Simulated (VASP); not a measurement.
# Geometry relaxation, with input and output: C (part 2 of 3)

C (P6₃/mmc, 4 atoms in the cell); Kohn-Sham DFT of a periodic cell, PBE with D3(BJ), VASP PAW PBE potentials, recommended, no spin polarisation (VASP 6.6.1); cutoff 250 eV, 15×15×6 k-mesh, Gaussian smearing of 0.02 eV. The structure derives from an entry of the Crystallography Open Database.

Geometry of the input (Å; fractional positions):
```
2.4169  0.0000  -0.0000
-1.2084  2.0931  -0.0000
-0.0000  -0.0000  5.5793
C  0.0000  0.0000  0.7500
C  1.0000  0.0000  0.2500
C  0.3333  0.6667  0.7500
C  0.6667  0.3333  0.2500
```

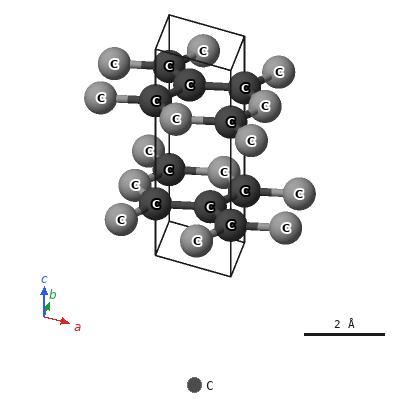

*The structure as given in the input (ball-and-stick view of the cell of the calculation, seen at an oblique angle; neighbours outside the cell are drawn fainter).*

### Parts of OUTCAR, continued
```
  direct lattice vectors                    reciprocal lattice vectors
     2.416897608  0.000000000  0.000000000     0.413753564  0.238880732  0.000000000
    -1.208448804  2.093094725  0.000000000     0.000000000  0.477761464  0.000000000
     0.000000000  0.000000000  5.579302703     0.000000000  0.000000000  0.179233867

  length of vectors
     2.416897608  2.416897607  5.579302703     0.477761464  0.477761464  0.179233867

  position of ions in fractional coordinates (direct lattice)
     0.000000000  0.000000000  0.750000000
     0.000000000  0.000000000  0.250000000
     0.333333330  0.666666670  0.750000000
     0.666666670  0.333333330  0.250000000

  ion indices of the primitive-cell ions
   primitive index   ion index
                 1           1
                 2           2
                 3           3
                 4           4

----------------------------------------------------------------------------------------

 KPOINTS: Automatic mesh

Automatic generation of k-mesh.
 Grid dimensions read from file:
 generate k-points for:   15   15    6

 Generating k-lattice:

  Cartesian coordinates                     Fractional coordinates (reciprocal lattice)
     0.027583571  0.015925382  0.000000000     0.066666667  0.000000000  0.000000000
     0.000000000  0.031850764  0.000000000     0.000000000  0.066666667  0.000000000
     0.000000000  0.000000000  0.029872311     0.000000000  0.000000000  0.166666667

  Length of vectors
     0.031850764  0.031850764  0.029872311

  Shift w.r.t. Gamma in fractional coordinates (k-lattice)
     0.000000000  0.000000000  0.000000000

 Subroutine IBZKPT returns following result:
 ===========================================

 Found    108 irreducible k-points:

 Following reciprocal coordinates:
            Coordinates               Weight
  0.000000  0.000000  0.000000      1.000000
  0.066667 -0.000000  0.000000      6.000000
  0.133333  0.000000  0.000000      6.000000
  0.200000 -0.000000  0.000000      6.000000
  0.266667  0.000000  0.000000      6.000000
  0.333333  0.000000  0.000000      6.000000
  0.400000 -0.000000  0.000000      6.000000
  0.466667  0.000000  0.000000      6.000000
  0.066667  0.066667  0.000000      6.000000
  0.133333  0.066667  0.000000     12.000000
  0.200000  0.066667  0.000000     12.000000
  0.266667  0.066667  0.000000     12.000000
  0.333333  0.066667  0.000000     12.000000
  0.400000  0.066667  0.000000     12.000000
  0.466667  0.066667  0.000000      6.000000
  0.133333  0.133333  0.000000      6.000000
  0.200000  0.133333  0.000000     12.000000
  0.266667  0.133333  0.000000     12.000000
  0.333333  0.133333  0.000000     12.000000
  0.400000  0.133333  0.000000     12.000000
  0.200000  0.200000  0.000000      6.000000
  0.266667  0.200000  0.000000     12.000000
  0.333333  0.200000  0.000000     12.000000
  0.400000  0.200000  0.000000      6.000000
 [... further k-points ...]
   k-points           NKPTS =    108   k-points in BZ     NKDIM =    108   number of bands    NBANDS=     12
   number of dos      NEDOS =    301   number of ions     NIONS =      4
   total plane-waves  NPLWV =   4320
   dimension x,y,z NGX =    12 NGY =   12 NGZ =   30
   dimension x,y,z NGXF=    24 NGYF=   24 NGZF=   60
   ions per type =               4
   NGX,Y,Z   is equivalent  to a cutoff of   8.25,  8.25,  8.94 a.u.
   NGXF,Y,Z  is equivalent  to a cutoff of  16.51, 16.51, 17.88 a.u.
 SYSTEM =  unknown system
   PREC   = accura    normal or accurate (medium, high low for compatibility)
   ISTART =      0    job   : 0-new  1-cont  2-samecut
   ICHARG =      2    charge: 1-file 2-atom 10-const
   ISPIN  =      1    spin polarized calculation?
   LNONCOLLINEAR =      F non collinear calculations
   LSORBIT =      F    spin-orbit coupling
   LASPH  =      T    aspherical Exc in radial PAW
   ENCUT  =  250.0 eV  18.37 Ry    4.29 a.u.   3.12  3.12  7.19*2*pi/ulx,y,z
   NELM   =    100;   NELMIN=  2; NELMDL= -5     # of ELM steps
   EDIFF  = 0.1E-06   stopping-criterion for ELM
   LREAL  =      F    real-space projection
   EDIFFG = -.2E-02   stopping-criterion for IOM
   NSW    =     80    number of steps for IOM
   IBRION =      2    ionic relax: 0-MD 1-quasi-New 2-CG
   NFREE  =      1    steps in history (QN), initial steepest desc. (CG)
   ISIF   =      3    stress and relaxation
   ISYM   =      2    0-nonsym 1-usesym 2-fastsym
   POTIM  = 0.5000    time-step for ionic-motion
   TEBEG  =    0.0;   TEEND  =   0.0 temperature during run
   PSTRESS=    0.0 pullay stress
   NELECT =      16.0000    total number of electrons
   NUPDOWN=      -1.0000    fix difference up-down
   EMIN   =  10.00;   EMAX   =-10.00  energy-range for DOS
   EFERMI =   0.00;   METHOD = LEGACY
   ISMEAR =     0;   SIGMA  =   0.02  broadening in eV -4-tet -1-fermi 0-gaus
   EFERMI_NEDOS =   21; number of points for ismear=-14 and -15
   IALGO  =     38    algorithm
   IMIX   =      4    mixing-type and parameters
     AMIX     =   0.40;   BMIX     =  1.00
     AMIX_MAG =   1.60;   BMIX_MAG =  1.00
  volume/ion in A,a.u.               =       7.06        47.62
  Fermi-wavevector in a.u.,A,eV,Ry     =   1.354896  2.560381 24.976784  1.835742
  Thomas-Fermi vector in A             =   2.482029
   LORBIT       =      0    0 simple, 1 ext, 2 COOP (PROOUT), +10 PAW based schemes
   GGA     = PE    functional components
   LHFCALC =     F    Hartree Fock is set to
   AEXX    =    0.0000 exact exchange contribution
   IVDW    =    12    specifies the selected vdW correction
   LEPSILON=     F    determine dielectric tensor
   LRPA    =     F    only Hartree local field effects (RPA)
 conjugate gradient relaxation of ions
 non-spin polarized calculation
 Gauss-broadening in eV      SIGMA  =   0.02
  energy-cutoff  :      250.00
  volume of cell :       28.22
 maximum number of plane-waves:       276
   NGX =  7   NGY =  7   NGZ = 15

--------------------------------------- Ionic step        1  -------------------------------------------

 number of electron      16.0000000 magnetization

 Free energy of the ion-electron system (eV)
  ---------------------------------------------------
  ext. energy  EPLUGINS =         0.00000000
  ---------------------------------------------------
  free energy    TOTEN  =       -36.15293753 eV

  energy without entropy =      -36.15289246  energy(sigma->0) =      -36.15291499

------------------------ aborting loop because EDIFF is reached ----------------------------------------

 Edisp (eV)   -0.75320

 E8    (eV) :    -0.2174

  FORCE on cell =-STRESS in cart. coord.  units (eV):
  Direction    XX          YY          ZZ          XY          YZ          ZX
  --------------------------------------------------------------------------------------
  -------------------------------------------------------------------------------------
  Total      -2.32055    -2.32055    -5.50935    -0.00000    -0.00000    -0.00000
  in kB    -131.72686  -131.72686  -312.74046    -0.00000    -0.00000    -0.00000
  external pressure =     -192.06 kB  Pullay stress =        0.00 kB

 VOLUME and BASIS-vectors are now :
 -----------------------------------------------------------------------------
  energy-cutoff  :      250.00
  volume of cell :       28.22
      direct lattice vectors                 reciprocal lattice vectors
     2.416897608  0.000000000  0.000000000     0.413753564  0.238880732  0.000000000
    -1.208448804  2.093094725  0.000000000     0.000000000  0.477761464  0.000000000
     0.000000000  0.000000000  5.579302703     0.000000000  0.000000000  0.179233867

 POSITION                                       TOTAL-FORCE (eV/Angst)
 -----------------------------------------------------------------------------------
      0.00000      0.00000      4.18448        -0.000000     -0.000000      0.000000
      0.00000      0.00000      1.39483        -0.000000      0.000000      0.000000
     -0.00000      1.39540      4.18448         0.000000      0.000000      0.000000
      1.20845      0.69770      1.39483         0.000000     -0.000000     -0.000000
 -----------------------------------------------------------------------------------
    total drift:                                0.000000      0.000000      0.000000

  FREE ENERGIE OF THE ION-ELECTRON SYSTEM (eV)
  ---------------------------------------------------
  free  energy   TOTEN  =       -36.9061390061 eV

  energy  without entropy=      -36.9060939361  energy(sigma->0) =      -36.90611647

--------------------------------------- Ionic step        2  -------------------------------------------

 number of electron      16.0000035 magnetization

------------------------ aborting loop because EDIFF is reached ----------------------------------------

 Edisp (eV)   -0.75262

 E8    (eV) :    -0.2176

  FORCE on cell =-STRESS in cart. coord.  units (eV):
  Direction    XX          YY          ZZ          XY          YZ          ZX
  --------------------------------------------------------------------------------------
  -------------------------------------------------------------------------------------
  Total       7.98472     7.98472    -0.02279     0.00000     0.00000     0.00000
  in kB     513.87799   513.87799    -1.46687     0.00000     0.00000     0.00000
  external pressure =      342.10 kB  Pullay stress =        0.00 kB

 VOLUME and BASIS-vectors are now :
 -----------------------------------------------------------------------------
  energy-cutoff  :      250.00
  volume of cell :       24.89
      direct lattice vectors                 reciprocal lattice vectors
     2.349255010 -0.000000000 -0.000000000     0.425666859  0.245758876  0.000000000
    -1.174627505  2.034514517  0.000000000     0.000000000  0.491517751  0.000000000
     0.000000000 -0.000000000  5.208577874     0.000000000 -0.000000000  0.191990986

 POSITION                                       TOTAL-FORCE (eV/Angst)
 -----------------------------------------------------------------------------------
      1.17463      2.03451      3.90643        -0.000000     -0.000000      0.000000
     -0.00000     -0.00000      1.30214        -0.000000      0.000000     -0.000000
     -0.00000      1.35634      3.90643         0.000000     -0.000000     -0.000000
      1.17463      0.67817      1.30214        -0.000000      0.000000     -0.000000
 -----------------------------------------------------------------------------------
    total drift:                                0.000000      0.000000     -0.000000

  FREE ENERGIE OF THE ION-ELECTRON SYSTEM (eV)
  ---------------------------------------------------
  free  energy   TOTEN  =       -36.9316685825 eV

  energy  without entropy=      -36.9316320339  energy(sigma->0) =      -36.93165031

--------------------------------------- Ionic step        3  -------------------------------------------

 number of electron      16.0000032 magnetization

------------------------ aborting loop because EDIFF is reached ----------------------------------------

 Edisp (eV)   -0.75392

 E8    (eV) :    -0.2178

  FORCE on cell =-STRESS in cart. coord.  units (eV):
  Direction    XX          YY          ZZ          XY          YZ          ZX
  --------------------------------------------------------------------------------------
  -------------------------------------------------------------------------------------
  Total       3.18546     3.18546    -2.67009     0.00000     0.00000     0.00000
  in kB     193.03426   193.03426  -161.80335     0.00000     0.00000     0.00000
  external pressure =       74.76 kB  Pullay stress =        0.00 kB

 VOLUME and BASIS-vectors are now :
 -----------------------------------------------------------------------------
  energy-cutoff  :      250.00
  volume of cell :       26.44
      direct lattice vectors                 reciprocal lattice vectors
     2.381260535 -0.000000000 -0.000000000     0.419945649  0.242455734  0.000000000
    -1.190630267  2.062232114  0.000000000     0.000000000  0.484911467  0.000000000
     0.000000000 -0.000000000  5.383988680     0.000000000 -0.000000000  0.185735903

 POSITION                                       TOTAL-FORCE (eV/Angst)
 -----------------------------------------------------------------------------------
      0.00000     -0.00000      4.03799        -0.000000     -0.000000     -0.000000
     -0.00000     -0.00000      1.34600         0.000000      0.000000     -0.000000
     -0.00000      1.37482      4.03799         0.000000      0.000000      0.000000
      1.19063      0.68741      1.34600        -0.000000     -0.000000     -0.000000
 -----------------------------------------------------------------------------------
    total drift:                               -0.000000      0.000000      0.000000

  FREE ENERGIE OF THE ION-ELECTRON SYSTEM (eV)
  ---------------------------------------------------
  free  energy   TOTEN  =       -37.0388854687 eV

  energy  without entropy=      -37.0388520016  energy(sigma->0) =      -37.03886874

[... ionic steps 4 to 11 ...]

--------------------------------------- Ionic step       12  -------------------------------------------

 number of electron      16.0000019 magnetization

------------------------ aborting loop because EDIFF is reached ----------------------------------------

 Edisp (eV)   -0.78340

 E8    (eV) :    -0.2265

  FORCE on cell =-STRESS in cart. coord.  units (eV):
  Direction    XX          YY          ZZ          XY          YZ          ZX
  --------------------------------------------------------------------------------------
  -------------------------------------------------------------------------------------
  Total       0.01110     0.01110    -0.01537     0.00000    -0.00000     0.00000
  in kB       0.68364     0.68364    -0.94654     0.00000    -0.00000     0.00000
  external pressure =        0.14 kB  Pullay stress =        0.00 kB

 VOLUME and BASIS-vectors are now :
 -----------------------------------------------------------------------------
  energy-cutoff  :      250.00
  volume of cell :       26.02
      direct lattice vectors                 reciprocal lattice vectors
     2.404153833 -0.000000000  0.000000000     0.415946761  0.240146975  0.000000000
    -1.202076916  2.082058292 -0.000000000     0.000000000  0.480293949  0.000000000
    -0.000000000 -0.000000000  5.197909961    -0.000000000  0.000000000  0.192385018

 POSITION                                       TOTAL-FORCE (eV/Angst)
```

The PBE+D3(BJ) cell relaxation behind this (4 atoms in its input) took 33 s of wall time on one MPI rank of AMD EPYC 9R45 (Zen 5). The command was `mpirun -np 1 vasp_std > vasp.out`. The host was shared with other jobs, which can slow a run.

In VASP's log, the TOTEN of an electronic step leaves out the dispersion correction, which the final TOTEN includes.

A second look at the settings:

A setting needs another look in the VASP run above. ENCUT = 250 eV lies below the default cutoff (ENMAX) of the C potential. An incomplete basis shows most in the stress, where it acts as a false pressure (Pulay stress), and so also in a relaxed cell. The usual choice for stresses is about 1.3 times the largest ENMAX.

The run was repeated with this line in the INCAR, and nothing else changed:

```
ENCUT = 520
```

|  | first run | second run |
| --- | --- | --- |
| relaxed volume per atom (Å³) | 6.50 | 8.51 |
| relaxed length of the first cell vector (Å) | 2.404 | 2.466 |
| relaxed length of the third cell vector (Å) | 5.197 | 6.467 |

With the change the relaxed volume per atom grows by 2.01 Å³ (31 %). As far as this setting goes, the second run's values are the better ones. But the second run ends far from its input cell, whose plane waves it kept, so it should be relaxed again from there. The other settings and the input cell are as before, and weren't tested. The table's cell vectors are those of the input file, which needn't be the axes named or drawn above.

Both runs used VASP 6.6.1, the later one in a build with local bug fixes that don't change this comparison. The second took 86 s on one core of an Intel Xeon 6975P-C, on a shared host.
